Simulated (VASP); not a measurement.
# C in VASP: further runs

The runs below take C through single point, with PBE.

Program: VASP 6.6.1. These are calculated values, not measurements. Logs are shortened: lines on timing, memory, paths and dates and some standing lists are left out, and cuts for length are marked.

### Step 1. Starting point

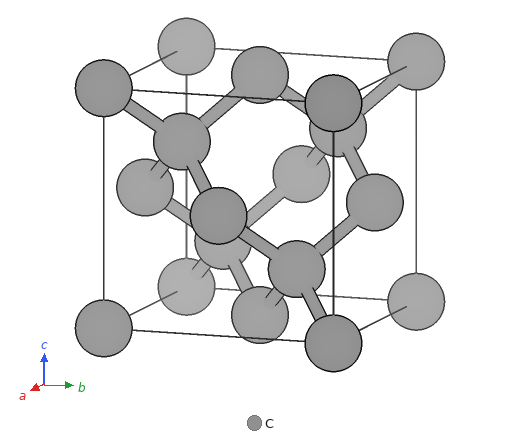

The structure, seen slightly off an axis (carbon grey).

This isn't the form of C at room conditions, which is graphite.

### Step 2. Single point, PBE

INCAR

```
PREC = Accurate
ENCUT = 350
EDIFF = 1E-7
ISMEAR = 0
SIGMA = 0.02
LREAL = False
LASPH = True
NELM = 60
ALGO = Fast
ISIF = 2
LWAVE = False
LCHARG = False
GGA = PE
NBANDS = 11
```

KPOINTS

```
regular mesh
0
Gamma
  14 14 14
```

POSCAR

```
C                                       
1.0
   -0.0000000000      1.7544058161      1.7544058161
    1.7544058161      0.0000000000      1.7544058161
    1.7544058161      1.7544058161     -0.0000000000
  C             
     2
Direct
     0.0000000000000000    0.0000000000000000    0.0000000000000000
     0.2500000000000000    0.2500000000000000    0.2500000000000000
```

Potentials or basis: VASP PAW PBE potentials, recommended.

The run is started by

```sh
$ cat potpaw_PBE.64/C/POTCAR > POTCAR
$ mpirun -np 1 vasp_std > vasp.out
```

OUTCAR:

```text
PREC = Accurate
   ENCUT = 350
   EDIFF = 1E-7
   ISMEAR = 0
   LREAL = False
   LASPH = True
   NELM = 60
   ISIF = 2
   GGA = PE

 ion  position               nearest neighbor table
   1  0.000  0.000  0.000-   2 1.52   2 1.52   2 1.52   2 1.52
   2  0.250  0.250  0.250-   1 1.52   1 1.52   1 1.52   1 1.52

  LATTYP: Found a face centered cubic cell.
 ALAT       =     3.5088116322

  Lattice vectors:

 A1 = (   0.0000000000,   1.7544058161,   1.7544058161)
 A2 = (   1.7544058161,   0.0000000000,   1.7544058161)
 A3 = (   1.7544058161,   1.7544058161,   0.0000000000)

Analysis of symmetry for initial positions (statically):
=====================================================================
 Subroutine PRICEL returns:
 Original cell was already a primitive cell.

 Routine SETGRP: Setting up the symmetry group for a
 face centered cubic supercell.

 Subroutine GETGRP returns: Found 48 space group operations
 (whereof 24 operations were pure point group operations)
 out of a pool of 48 trial point group operations.

The static configuration has the point symmetry T_d .
 The point group associated with its full space group is O_h .

Analysis of symmetry for dynamics (positions and initial velocities):
=====================================================================
 Subroutine PRICEL returns:
 Original cell was already a primitive cell.

 Routine SETGRP: Setting up the symmetry group for a
 face centered cubic supercell.

 Subroutine GETGRP returns: Found 48 space group operations
 (whereof 24 operations were pure point group operations)
 out of a pool of 48 trial point group operations.

The dynamic configuration has the point symmetry T_d .
 The point group associated with its full space group is O_h .

 Subroutine INISYM returns: Found 48 space group operations
 (whereof 24 operations are pure point group operations),
 and found     1 'primitive' translations

----------------------------------------------------------------------------------------

                                     Primitive cell

  volume of cell :      10.7999

  direct lattice vectors                    reciprocal lattice vectors
     0.000000000  1.754405816  1.754405816    -0.284996775  0.284996775  0.284996775
     1.754405816  0.000000000  1.754405816     0.284996775 -0.284996775  0.284996775
     1.754405816  1.754405816  0.000000000     0.284996775  0.284996775 -0.284996775

  length of vectors
     2.481104499  2.481104499  2.481104499     0.493628895  0.493628895  0.493628895

  position of ions in fractional coordinates (direct lattice)
     0.000000000  0.000000000  0.000000000
     0.250000000  0.250000000  0.250000000

  ion indices of the primitive-cell ions
   primitive index   ion index
                 1           1
                 2           2

----------------------------------------------------------------------------------------

 KPOINTS: regular mesh

Automatic generation of k-mesh.
 Grid dimensions read from file:
 generate k-points for:   14   14   14

 Generating k-lattice:

  Cartesian coordinates                     Fractional coordinates (reciprocal lattice)
    -0.020356913  0.020356913  0.020356913     0.071428571  0.000000000  0.000000000
     0.020356913 -0.020356913  0.020356913     0.000000000  0.071428571  0.000000000
     0.020356913  0.020356913 -0.020356913     0.000000000  0.000000000  0.071428571

  Length of vectors
     0.035259207  0.035259207  0.035259207

  Shift w.r.t. Gamma in fractional coordinates (k-lattice)
     0.000000000  0.000000000  0.000000000

 Subroutine IBZKPT returns following result:
 ===========================================

 Found    104 irreducible k-points:

 Following reciprocal coordinates:
            Coordinates               Weight
  0.000000  0.000000  0.000000      1.000000
  0.071429  0.000000  0.000000      8.000000
  0.142857  0.000000  0.000000      8.000000
  0.214286  0.000000  0.000000      8.000000
  0.285714  0.000000  0.000000      8.000000
  0.357143  0.000000  0.000000      8.000000
[... 16 lines left out ...]
  0.214286  0.142857  0.000000     24.000000
  0.285714  0.142857  0.000000     24.000000
 [... further k-points ...]
   k-points           NKPTS =    104   k-points in BZ     NKDIM =    104   number of bands    NBANDS=     11
   number of dos      NEDOS =    301   number of ions     NIONS =      2
   total plane-waves  NPLWV =   4096
   dimension x,y,z NGX =    16 NGY =   16 NGZ =   16
   dimension x,y,z NGXF=    32 NGYF=   32 NGZF=   32
   ions per type =               2
   NGX,Y,Z   is equivalent  to a cutoff of  10.72, 10.72, 10.72 a.u.
   NGXF,Y,Z  is equivalent  to a cutoff of  21.44, 21.44, 21.44 a.u.
 SYSTEM =  unknown system
   PREC   = accura    normal or accurate (medium, high low for compatibility)
   ISTART =      0    job   : 0-new  1-cont  2-samecut
   ICHARG =      2    charge: 1-file 2-atom 10-const
   ISPIN  =      1    spin polarized calculation?
   LNONCOLLINEAR =      F non collinear calculations
   LSORBIT =      F    spin-orbit coupling
   LASPH  =      T    aspherical Exc in radial PAW
   ENCUT  =  350.0 eV  25.72 Ry    5.07 a.u.   3.78  3.78  3.78*2*pi/ulx,y,z
   NELM   =     60;   NELMIN=  2; NELMDL= -5     # of ELM steps
   EDIFF  = 0.1E-06   stopping-criterion for ELM
   LREAL  =      F    real-space projection
   EDIFFG = 0.1E-05   stopping-criterion for IOM
   NSW    =      0    number of steps for IOM
   IBRION =     -1    ionic relax: 0-MD 1-quasi-New 2-CG
   NFREE  =      0    steps in history (QN), initial steepest desc. (CG)
   ISIF   =      2    stress and relaxation
   ISYM   =      2    0-nonsym 1-usesym 2-fastsym
   POTIM  = 0.5000    time-step for ionic-motion
   TEBEG  =    0.0;   TEEND  =   0.0 temperature during run
   PSTRESS=    0.0 pullay stress
   NELECT =       8.0000    total number of electrons
   NUPDOWN=      -1.0000    fix difference up-down
   EMIN   =  10.00;   EMAX   =-10.00  energy-range for DOS
   EFERMI =   0.00;   METHOD = LEGACY
   ISMEAR =     0;   SIGMA  =   0.02  broadening in eV -4-tet -1-fermi 0-gaus
   EFERMI_NEDOS =   21; number of points for ismear=-14 and -15
   IALGO  =     68    algorithm
   IMIX   =      4    mixing-type and parameters
     AMIX     =   0.40;   BMIX     =  1.00
     AMIX_MAG =   1.60;   BMIX_MAG =  1.00
  volume/ion in A,a.u.               =       5.40        36.44
  Fermi-wavevector in a.u.,A,eV,Ry     =   1.481260  2.799176 29.852987  2.194133
  Thomas-Fermi vector in A             =   2.595193
   LORBIT       =      0    0 simple, 1 ext, 2 COOP (PROOUT), +10 PAW based schemes
   GGA     = PE    functional components
   LHFCALC =     F    Hartree Fock is set to
   AEXX    =    0.0000 exact exchange contribution
   IVDW    =     0    specifies the selected vdW correction
   LEPSILON=     F    determine dielectric tensor
   LRPA    =     F    only Hartree local field effects (RPA)
 non-spin polarized calculation
 RMM-DIIS sequential band-by-band and
 Gauss-broadening in eV      SIGMA  =   0.02
  energy-cutoff  :      350.00
  volume of cell :       10.80
 maximum number of plane-waves:       170
   NGX =  7   NGY =  7   NGZ =  7

 number of electron       8.0000000 magnetization

 Free energy of the ion-electron system (eV)
  ---------------------------------------------------
  [two terms that belong to the potentials are left out]
  Ewald energy   TEWEN  =      -353.70948072
  -Hartree energ DENC   =       -25.62435947
  -exchange      EXHF   =         0.00000000
  -V(xc)+E(xc)   XCENC  =        28.55537275
  PAW double counting   =       857.30778502     -858.62450665
  entropy T*S    EENTRO =        -0.00000000
  eigenvalues    EBANDS =         9.35093806
  Solvation  Ediel_sol  =         0.00000000
  ext. energy  EPLUGINS =         0.00000000
  ---------------------------------------------------
  free energy    TOTEN  =       -18.17805831 eV

  energy without entropy =      -18.17805831  energy(sigma->0) =      -18.17805831

 E-fermi :  10.6399     XC(G=0): -13.5002

 val. band max:       10.4499387516   @ k =   0.0000   0.0000   0.0000
 cond. band min:      14.7053873117   @ k =   0.3571   0.3571   0.0000
 fundamental gap:      4.2554485601
 Fermi energy:        10.6399068510

 k-point     1 :       0.0000    0.0000    0.0000
  band No.  band energies     occupation
      1     -11.7062      2.00000
      2      10.4499      2.00000
      3      10.4499      2.00000
      4      10.4499      2.00000
      5      16.2020      0.00000
      6      16.2020      0.00000
      7      16.2020      0.00000
      8      24.8979      0.00000
      9      30.3814      0.00000
     10      37.5447      0.00000
     11      37.5447      0.00000

 k-point     2 :       0.0714    0.0000    0.0000
  band No.  band energies     occupation
      1     -11.5601      2.00000
      2       9.4775      2.00000
      3      10.1936      2.00000
      4      10.1936      2.00000
      5      16.5395      0.00000
      6      16.5395      0.00000
      7      16.8042      0.00000
      8      24.9989      0.00000
      9      30.6350      0.00000
     10      35.6505      0.00000
     11      35.6505      0.00000
[... 295 lines left out ...]
 k-point    24 :       0.2857    0.1429    0.0000
  band No.  band energies     occupation
      1      -9.5837      2.00000
      2       4.2229      2.00000
      3       6.9704      2.00000
      4       7.7854      2.00000
      5      16.5726      0.00000
      6      20.9368      0.00000
      7      20.9595      0.00000
      8      23.3670      0.00000
      9      31.6927      0.00000
     10      32.6821      0.00000
     11      37.3154      0.00000

 [... further k-points ...]

------------------------ aborting loop because EDIFF is reached ----------------------------------------

  FORCE on cell =-STRESS in cart. coord.  units (eV):
  Direction    XX          YY          ZZ          XY          YZ          ZX
  --------------------------------------------------------------------------------------
  [the row that belongs to the potentials is left out]
  Ewald    -117.90321  -117.90321  -117.90321    -0.00000     0.00000    -0.00000
  Hartree     8.54146     8.54146     8.54146     0.00000     0.00000     0.00000
  E(xc)     -30.78278   -30.78278   -30.78278     0.00000     0.00000     0.00000
  Local     -10.92817   -10.92817   -10.92817     0.00002     0.00002     0.00002
  n-local    -7.60701    -6.78872    -8.44044    -0.51180     0.02370    -0.02009
  augment    -0.75372    -0.75372    -0.75372    -0.00002    -0.00002    -0.00002
  Kinetic   132.62335   125.56668   131.92018     5.13191    -1.07989     1.87010
  Fock        0.00000     0.00000     0.00000     0.00000     0.00000     0.00000
  -------------------------------------------------------------------------------------
  Total        1.0232188      1.0232188      1.0232188     -0.0000000     -0.0000000     -0.0000000
  in kB      151.7955111    151.7955111    151.7955111     -0.0000000     -0.0000000     -0.0000000
  external PRESSURE =     151.7955111 kB  Pullay stress =       0.0000000 kB

 VOLUME and BASIS-vectors are now :
 -----------------------------------------------------------------------------
  energy-cutoff  :      350.00
  volume of cell :       10.80
      direct lattice vectors                 reciprocal lattice vectors
     0.000000000  1.754405816  1.754405816    -0.284996775  0.284996775  0.284996775
     1.754405816  0.000000000  1.754405816     0.284996775 -0.284996775  0.284996775
     1.754405816  1.754405816  0.000000000     0.284996775  0.284996775 -0.284996775

 POSITION                                       TOTAL-FORCE (eV/Angst)
 -----------------------------------------------------------------------------------
      0.00000      0.00000      0.00000         0.000000      0.000000      0.000000
      0.87720      0.87720      0.87720        -0.000000     -0.000000     -0.000000
 -----------------------------------------------------------------------------------
    total drift:                                0.000000      0.000000      0.000000

  FREE ENERGIE OF THE ION-ELECTRON SYSTEM (eV)
  ---------------------------------------------------
  free  energy   TOTEN  =       -18.1780583141 eV

  energy  without entropy=      -18.1780583141  energy(sigma->0) =      -18.17805831
```

It took 3 s on 1 thread of Intel Xeon 6975P-C (Granite Rapids), shared host; peak memory 0.11 GiB.

Results:

```yaml
Free_energy: -18.1781 eV
Pressure: 15.2 GPa
Band_gap_on_the_k_mesh: 4.26 eV, indirect (least direct gap 5.75 eV)
```

Caveat: so large a pressure means that the cell lies far from this level's equilibrium, or that cutoff or potentials fall short.

### Step 3. Single point, PBE

INCAR is that of step 2.

KPOINTS is that of step 2.

POSCAR

```
C                                       
1.0
   -0.0000000000      1.7898579095      1.7898579095
    1.7898579095      0.0000000000      1.7898579095
    1.7898579095      1.7898579095     -0.0000000000
  C             
     2
Direct
     0.0000000000000000    0.0000000000000000    0.0000000000000000
     0.2500000000000000    0.2500000000000000    0.2500000000000000
```

Potentials or basis: VASP PAW PBE potentials, recommended.

The run is started by

```sh
$ cat potpaw_PBE.64/C/POTCAR > POTCAR
$ mpirun -np 1 vasp_std > vasp.out
```

Wall time 3 s (1 thread of Intel Xeon 6975P-C (Granite Rapids), shared host); peak memory 0.11 GiB.

The run converged. Its results:

```yaml
Free_energy: -18.2179 eV
Pressure: -13.4 GPa
Band_gap_on_the_k_mesh: 4.11 eV, indirect (least direct gap 5.59 eV)
```

Levels at points of the mesh, in eV from the valence-band top:
| k point | band 2 | band 3 | band 4 | band 5 | band 6 | band 7 |
| --- | --- | --- | --- | --- | --- | --- |
| (0.00, 0.00, 0.00) | 0.00 | 0.00 | 0.00 | 5.59 | 5.59 | 5.59 |
| (0.50, 0.00, 0.00) | -13.27 | -2.76 | -2.76 | 8.46 | 8.46 | 8.68 |
| (0.50, 0.50, 0.00) | -12.71 | -6.24 | -6.24 | 4.73 | 4.73 | 16.87 |

A k mesh can miss the band edges. PBE gaps usually lie below the measured ones, often by a third to a half.

### Step 4. Single point, PBE

INCAR is that of step 3.

KPOINTS is that of step 3.

POSCAR

```
C                                       
1.0
   -0.0000000000      1.7361294265      1.7361294265
    1.7361294265      0.0000000000      1.7361294265
    1.7361294265      1.7361294265     -0.0000000000
  C             
     2
Direct
     0.0000000000000000    0.0000000000000000    0.0000000000000000
     0.2500000000000000    0.2500000000000000    0.2500000000000000
```

The run is started by

```sh
$ cat potpaw_PBE.64/C/POTCAR > POTCAR
$ mpirun -np 1 vasp_std > vasp.out
```

It took 3 s on 1 thread of Intel Xeon 6975P-C (Granite Rapids), shared host; peak memory 0.11 GiB.

The run converged. Its results:

```yaml
Free_energy: -18.1097 eV
Pressure: 32.7 GPa
Band_gap_on_the_k_mesh: 4.33 eV, indirect (least direct gap 5.84 eV)
```

Levels at points of the mesh, in eV from the valence-band top:
```csv
k point,band 2,band 3,band 4,band 5,band 6,band 7
"(0.00, 0.00, 0.00)",0.00,0.00,0.00,5.84,5.84,5.84
"(0.50, 0.00, 0.00)",-14.30,-3.00,-3.00,8.87,8.87,9.96
"(0.50, 0.50, 0.00)",-13.36,-6.79,-6.79,4.94,4.94,18.34
```

Caveat: so large a pressure means that the cell lies far from this level's equilibrium, or that cutoff or potentials fall short. Expect the measured gap to be larger: semilocal functionals such as PBE lack the derivative discontinuity.

### Step 5. Overview

| cell | rs prop | from scale | gap on the mesh (eV) | pressure (GPa) |
| --- | --- | --- | --- | --- |
| Fd-3m, 5.4 Å³/atom | ev0.97 | 0.97 | 4.26 | 15.2 |
| Fd-3m, 5.73 Å³/atom | ev1.03 | 1.03 | 4.11 | -13.4 |
| Fd-3m, 5.23 Å³/atom | ev0.94 | 0.94 | 4.33 | 32.7 |

Alike in all rows: task single point; level PBE; potentials or basis VASP PAW PBE potentials, recommended; no spin polarisation; k mesh 14 × 14 × 14; cutoff (eV) 350; smearing gaussian 0.02 eV.

Without relaxation the gap runs from 4.11 eV (PBE) to 4.33 eV (PBE).

Caveats: so large a pressure means that the cell lies far from this level's equilibrium, or that cutoff or potentials fall short (some runs).

Total energies depend on the potentials used, so only differences within one code and one set of settings carry meaning.

A second look at the settings:

A setting needs another look in the VASP runs behind these results. With these potentials the plane-wave cutoff is too low for an accurate stress. An incomplete basis shows most in the stress, where it acts as a false pressure (Pulay stress), and so also in a relaxed cell. The usual choice for stresses is about 1.3 times the largest ENMAX.

The runs in the next table were repeated with the change shown and all else as before.

| run | change | quantity | first run | second run |
| --- | --- | --- | --- | --- |
| C, PBE, 14×14×14 mesh, input cell of 5.40 Å³ per atom | ENCUT 350 → 520 | pressure (GPa) | 15.18 | 26.30 |
| C, PBE, 14×14×14 mesh, input cell of 5.23 Å³ per atom | ENCUT 350 → 520 | pressure (GPa) | 32.73 | 43.82 |
| C, PBE, 14×14×14 mesh, input cell of 5.73 Å³ per atom | ENCUT 350 → 520 | pressure (GPa) | -13.35 | -2.27 |

As far as this setting goes, the second runs' values are the better ones. The other settings and the input cells are as before, and weren't tested. What the text above works out from the first values needs another look. The first pressure is no guide to how far the cell lies from equilibrium.

All runs used VASP 6.6.1, the later ones in a build with local bug fixes that don't change this comparison. The second runs took 4.7 s to 8.4 s each on one core of an Intel Xeon, on a shared host.
